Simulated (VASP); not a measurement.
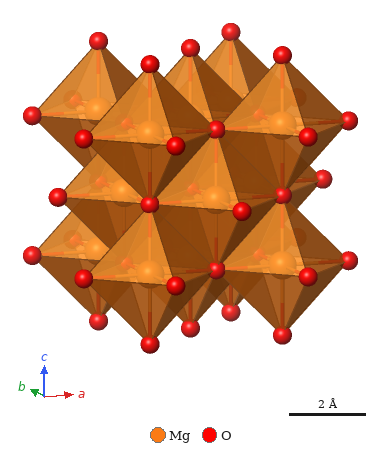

This is the input geometry for a relaxation of crystalline MgO (set up in Fm-3m). Style: polyhedral. Shown: the conventional cell (4 times the calculation's cell), slightly off an axis. Lengths and directions refer to the drawn axes.

The run lets cell and atoms move.

Computed with Kohn-Sham DFT of a periodic cell, PBE, VASP PAW PBE potentials, recommended (VASP 6.6.1).

The input:
```
SYSTEM = MgO
PREC = Accurate
ENCUT = 200
EDIFF = 1E-7
ISMEAR = 0
SIGMA = 0.02
LREAL = .FALSE.
LASPH = .TRUE.
NELM = 80
ALGO = Fast
ISIF = 3
LWAVE = .FALSE.
LCHARG = .FALSE.
GGA = PE
IBRION = 2
NSW = 80
EDIFFG = -0.002
PSTRESS = 6.1
```

Run as
```bash
cat potpaw_PBE.64/Mg/POTCAR potpaw_PBE.64/O/POTCAR > POTCAR
mpirun -np 1 vasp_std > vasp.out
```

The structure:
```
CELL_PARAMETERS angstrom
0.00000 1.88254 1.88254
1.88254 0.00000 1.88254
1.88254 1.88254 0.00000
ATOMIC_POSITIONS crystal
Mg 0.00000 0.00000 0.00000
O 0.50000 0.50000 0.50000
```

Q: What does the optimiser find from here?

A: The atoms keep their places relative to the cell (all moves are under 0.005 Å). Cell: a = b = c 3.765 → 3.600 Å (−4.4 %). Volume −12.6 %. Near-neighbour distances that change, for instance: Mg–Mg 2.662 → 2.545 Å, Mg–O 1.883 → 1.800 Å. The space group stays Fm-3m (No. 225). The energy falls by 0.680 eV per cell of the calculation in 14 geometry steps. All forces vanish by symmetry, so only the cell relaxes. Pressure: −119.14 GPa at the start and 0.61 GPa at the end. At step 1 the optimiser overshot: the energy rose above the start, and the next steps came back. The volume changes by over a tenth within one run on a fixed set of plane waves, so the end point should be relaxed again from the new cell. It ran on 1 thread of AMD EPYC 7R43 64-Core Processor (Zen 3) (shared host).

Step by step:

```
step  E − E(0), meV/atom  pressure, GPa  volume, Å³/atom
   0                0.00        -119.14            6.672
   1            11470.96        2096.37            2.922
   2             -306.81         -41.98            6.079
   3             -335.60         -15.64            5.921
   4             -339.89           0.76            5.829
   5             -339.82          -2.22            5.845
   6             -339.84          -1.93            5.844
   7             -339.88          -1.10            5.839
   8             -339.88          -1.09            5.839
   9             -339.88          -1.04            5.839
  10             -339.89          -0.95            5.839
  11             -339.89          -0.76            5.838
  12             -339.90          -0.39            5.836
  13             -339.90           0.34            5.832
  14             -339.90           0.61            5.830
```

After the run, drawn alike:

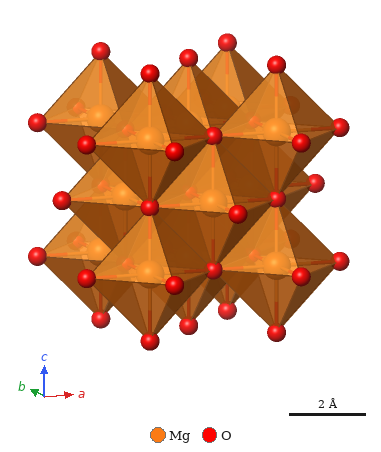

Time and hardware: the PBE cell relaxation behind this (2 atoms in its input) needed 57 s of wall time on one MPI rank of AMD EPYC 7R43 (Zen 3). The machine was shared with other jobs.

A closer look at the VASP input:

There is a fault in the input of the VASP run above. ENCUT = 200 eV lies below the default cutoff (ENMAX) of the O potential. An incomplete basis shows most in the stress, where it acts as a false pressure (Pulay stress), and so also in a relaxed cell. The usual choice for stresses is about 1.3 times the largest ENMAX.

The run was repeated with this line in the INCAR, all else as before:

```
ENCUT = 520
```

|  | first run | second run |
| --- | --- | --- |
| relaxed volume per atom (Å³) | 5.83 | 9.34 |
| relaxed length of the first cell vector (Å) | 2.545 | 2.978 |
| gap on the k mesh (eV) | 8.45 | 4.74 |

With the change the relaxed volume per atom grows by 3.51 Å³ (60 %) and the gap falls by 3.71 eV. As far as this setting goes, the second run's values are the better ones. But the second run ends far from its input cell, whose plane waves it kept, so it should be relaxed again from there. The other settings and the input cell are as before, and weren't tested. The table's cell vectors are those of the input file, which needn't be the axes named or drawn above.

Both runs used VASP 6.6.1, the later one in a build with local bug fixes that don't change this comparison. The second took 28 s on one core of an Intel Xeon 6975P-C, on a shared host.
